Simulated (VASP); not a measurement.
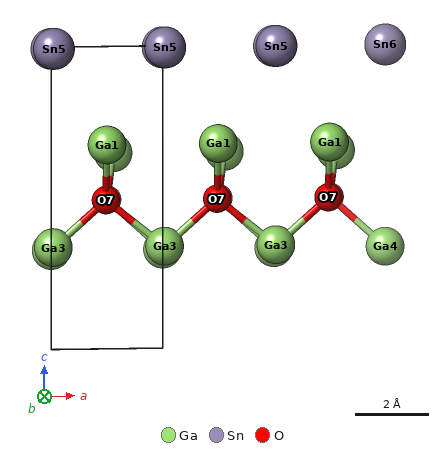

A crystal of Ga$_{2}$SnO (a generated structure, set up in P1), before the relaxation. The picture is a ball-and-stick view of the cell of the calculation, repeated 3 × 1 × 1 with one cell outlined, seen along the b axis.

The run lets cell and atoms move.

Level of theory: VASP 6.6.1, Kohn-Sham DFT of a periodic cell, PBE, VASP PAW PBE potentials, recommended.

Input file:
```
PREC     = Normal         # precision mode
ENCUT    = 520            # plane-wave cutoff, eV
EDIFF    = 1E-5           # SCF threshold, eV
ISMEAR   = 0              # smearing method
SIGMA    = 0.15           # smearing width, eV
LREAL    = Auto         
LASPH    = True           # aspherical terms in the spheres
NELM     = 80             # most SCF steps
ALGO     = Fast           # electronic algorithm
ISIF     = 3              # what is computed and relaxed
LWAVE    = False          # write WAVECAR
LCHARG   = False          # write CHGCAR
GGA      = PE             # functional
IBRION   = 2              # ionic algorithm
NSW      = 110            # ionic steps
EDIFFG   = -0.03          # ionic threshold
ISYM     = 0            
KPAR     = 4
```

Run as
```bash
cat potpaw_PBE.64/Ga_d/POTCAR potpaw_PBE.64/Sn_d/POTCAR potpaw_PBE.64/O/POTCAR > POTCAR
mpirun -np 4 vasp_std > vasp.out
```

The structure:
```
Ga Sn O
1.0
     3.09150    0.10722    0.02100
     0.21445    6.10921    0.02076
     0.05591    0.02764    8.38430
Ga Sn O
4 2 2
Direct
  0.50013 0.01256 0.67429
  0.55405 0.49379 0.64797
  0.01756 0.25453 0.33714
  0.99886 0.73371 0.32738
  0.02299 0.02731 0.99441
  0.00071 0.51783 0.99471
  0.48953 0.21882 0.49157
  0.50179 0.75887 0.49380
```

Q: Where does the relaxation end?

A: After 73 geometry steps the energy has fallen by 0.371 eV per cell of the calculation. Largest force component: 0.78 eV/Å at the start, 0.023 eV/Å at the end. Pressure: 0.30 GPa at the start and 0.10 GPa at the end. Sn6 moves most relative to the cell: 0.34 Å along [0 −1 −3]. By element the largest moves are Sn 0.34 Å, O 0.27 Å, Ga 0.21 Å. The volume changes by +2.9 %, with a 3.093 → 3.226 Å (+4.3 %), b 6.113 → 6.035 Å (−1.3 %), c 8.385 → 8.364 Å (−0.2 %), α 89.6° → 91.4°, β 89.2° → 89.5°, γ 86.0° → 89.8°. Some distances before and after: Ga3–O7 1.964 → 2.198 Å, Ga2–O7 2.161 → 1.973 Å, Ga1–O8 2.174 → 1.989 Å, Ga4–O8 2.061 → 2.201 Å. Bond angles that change, for instance: Ga2–O7–Ga3 100.2° → 114.3°, O7–Ga1–O8 85.1° → 98.1°, Ga1–O7–Ga2 91.4° → 99.3°. The space group stays P1 (No. 1).

History of the run:

```json
{"step": "0", "E − E(0), meV/atom": "0.00", "largest force component, eV/Å": "0.7831", "pressure, GPa": "0.30", "volume, Å³/atom": "19.769"}
{"step": "1", "E − E(0), meV/atom": "-16.97", "largest force component, eV/Å": "0.6054", "pressure, GPa": "-0.44", "volume, Å³/atom": "19.871"}
{"step": "2", "E − E(0), meV/atom": "-26.79", "largest force component, eV/Å": "0.3707", "pressure, GPa": "-0.94", "volume, Å³/atom": "19.987"}
{"step": "3", "E − E(0), meV/atom": "-27.72", "largest force component, eV/Å": "0.2796", "pressure, GPa": "-0.82", "volume, Å³/atom": "20.027"}
{"step": "4", "E − E(0), meV/atom": "-32.90", "largest force component, eV/Å": "0.3374", "pressure, GPa": "0.47", "volume, Å³/atom": "19.671"}
{"step": "5", "E − E(0), meV/atom": "-33.31", "largest force component, eV/Å": "0.3619", "pressure, GPa": "0.78", "volume, Å³/atom": "19.586"}
{"step": "6", "E − E(0), meV/atom": "-36.36", "largest force component, eV/Å": "0.1220", "pressure, GPa": "-0.08", "volume, Å³/atom": "19.772"}
{"step": "7", "E − E(0), meV/atom": "-36.57", "largest force component, eV/Å": "0.1418", "pressure, GPa": "-0.22", "volume, Å³/atom": "19.835"}
{"step": "8", "E − E(0), meV/atom": "-37.91", "largest force component, eV/Å": "0.0962", "pressure, GPa": "-0.31", "volume, Å³/atom": "19.787"}
{"step": "9", "E − E(0), meV/atom": "-38.29", "largest force component, eV/Å": "0.0932", "pressure, GPa": "-0.17", "volume, Å³/atom": "19.763"}
{"step": "10", "E − E(0), meV/atom": "-38.51", "largest force component, eV/Å": "0.1010", "pressure, GPa": "0.01", "volume, Å³/atom": "19.715"}
{"step": "13", "E − E(0), meV/atom": "-39.51", "largest force component, eV/Å": "0.1173", "pressure, GPa": "-0.43", "volume, Å³/atom": "19.890"}
{"step": "17", "E − E(0), meV/atom": "-41.42", "largest force component, eV/Å": "0.0960", "pressure, GPa": "0.40", "volume, Å³/atom": "19.733"}
{"step": "20", "E − E(0), meV/atom": "-42.88", "largest force component, eV/Å": "0.0772", "pressure, GPa": "-0.08", "volume, Å³/atom": "19.944"}
{"step": "23", "E − E(0), meV/atom": "-43.17", "largest force component, eV/Å": "0.1167", "pressure, GPa": "-0.14", "volume, Å³/atom": "20.057"}
{"step": "27", "E − E(0), meV/atom": "-43.50", "largest force component, eV/Å": "0.1414", "pressure, GPa": "-0.20", "volume, Å³/atom": "20.108"}
{"step": "30", "E − E(0), meV/atom": "-43.75", "largest force component, eV/Å": "0.1961", "pressure, GPa": "0.15", "volume, Å³/atom": "20.130"}
{"step": "33", "E − E(0), meV/atom": "-44.16", "largest force component, eV/Å": "0.0911", "pressure, GPa": "0.27", "volume, Å³/atom": "20.154"}
{"step": "37", "E − E(0), meV/atom": "-44.43", "largest force component, eV/Å": "0.0649", "pressure, GPa": "0.04", "volume, Å³/atom": "20.205"}
{"step": "40", "E − E(0), meV/atom": "-44.58", "largest force component, eV/Å": "0.0615", "pressure, GPa": "-0.16", "volume, Å³/atom": "20.266"}
{"step": "43", "E − E(0), meV/atom": "-44.86", "largest force component, eV/Å": "0.0876", "pressure, GPa": "0.05", "volume, Å³/atom": "20.183"}
{"step": "46", "E − E(0), meV/atom": "-44.97", "largest force component, eV/Å": "0.0404", "pressure, GPa": "0.04", "volume, Å³/atom": "20.172"}
{"step": "50", "E − E(0), meV/atom": "-45.09", "largest force component, eV/Å": "0.0588", "pressure, GPa": "-0.11", "volume, Å³/atom": "20.229"}
{"step": "53", "E − E(0), meV/atom": "-45.26", "largest force component, eV/Å": "0.0540", "pressure, GPa": "-0.02", "volume, Å³/atom": "20.235"}
{"step": "56", "E − E(0), meV/atom": "-45.54", "largest force component, eV/Å": "0.0849", "pressure, GPa": "0.21", "volume, Å³/atom": "20.274"}
{"step": "60", "E − E(0), meV/atom": "-45.96", "largest force component, eV/Å": "0.0595", "pressure, GPa": "-0.25", "volume, Å³/atom": "20.375"}
{"step": "63", "E − E(0), meV/atom": "-46.03", "largest force component, eV/Å": "0.0697", "pressure, GPa": "0.06", "volume, Å³/atom": "20.338"}
{"step": "66", "E − E(0), meV/atom": "-46.21", "largest force component, eV/Å": "0.0406", "pressure, GPa": "-0.15", "volume, Å³/atom": "20.312"}
{"step": "70", "E − E(0), meV/atom": "-46.29", "largest force component, eV/Å": "0.0616", "pressure, GPa": "-0.03", "volume, Å³/atom": "20.331"}
{"step": "73", "E − E(0), meV/atom": "-46.41", "largest force component, eV/Å": "0.0234", "pressure, GPa": "0.10", "volume, Å³/atom": "20.348"}
```

The end point in the same view:

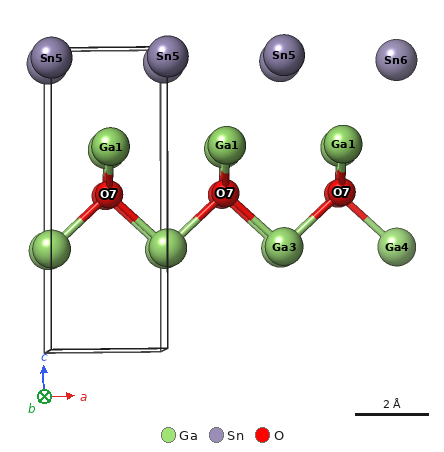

Limits of the set-up: layers or molecules are held without a dispersion correction, so any spacing between them is unreliable.

Time and hardware: the PBE cell relaxation behind this (8 atoms in its input) took 32 min of wall time on 4 MPI ranks of Intel Xeon Platinum 8488C (Sapphire Rapids). The host was shared, so the time is rough.

A second look at the settings:

There is a warning in the output of the VASP run above:

```
You have a (more or less) 'small supercell' and for smaller cells
it is recommended to use the reciprocal-space projection scheme!
The real-space optimization is not efficient for small cells and it
is also less accurate ...
Therefore, set LREAL=.FALSE. in the INCAR file.
```

LREAL = Auto evaluates the projectors on a real-space grid. That approximation is meant to save time in large cells, and LREAL = .FALSE. avoids its error.

So the calculation was run again with this line in the INCAR, all else as before:

```
LREAL = .FALSE.
```

The warning no longer appears.

|  | first run | second run |
| --- | --- | --- |
| relaxed volume per atom (Å³) | 20.35 | 20.46 |
| relaxed length of the first cell vector (Å) | 3.226 | 3.229 |
| relaxed length of the second cell vector (Å) | 6.035 | 6.038 |

The relaxed cell differs a little between the runs, which may also reflect where each relaxation stopped.

Both runs used VASP 6.6.1, the later one in a build with local bug fixes that don't change this comparison. The second took 84 min on one core of an Intel Xeon 6975P-C, on a shared host.
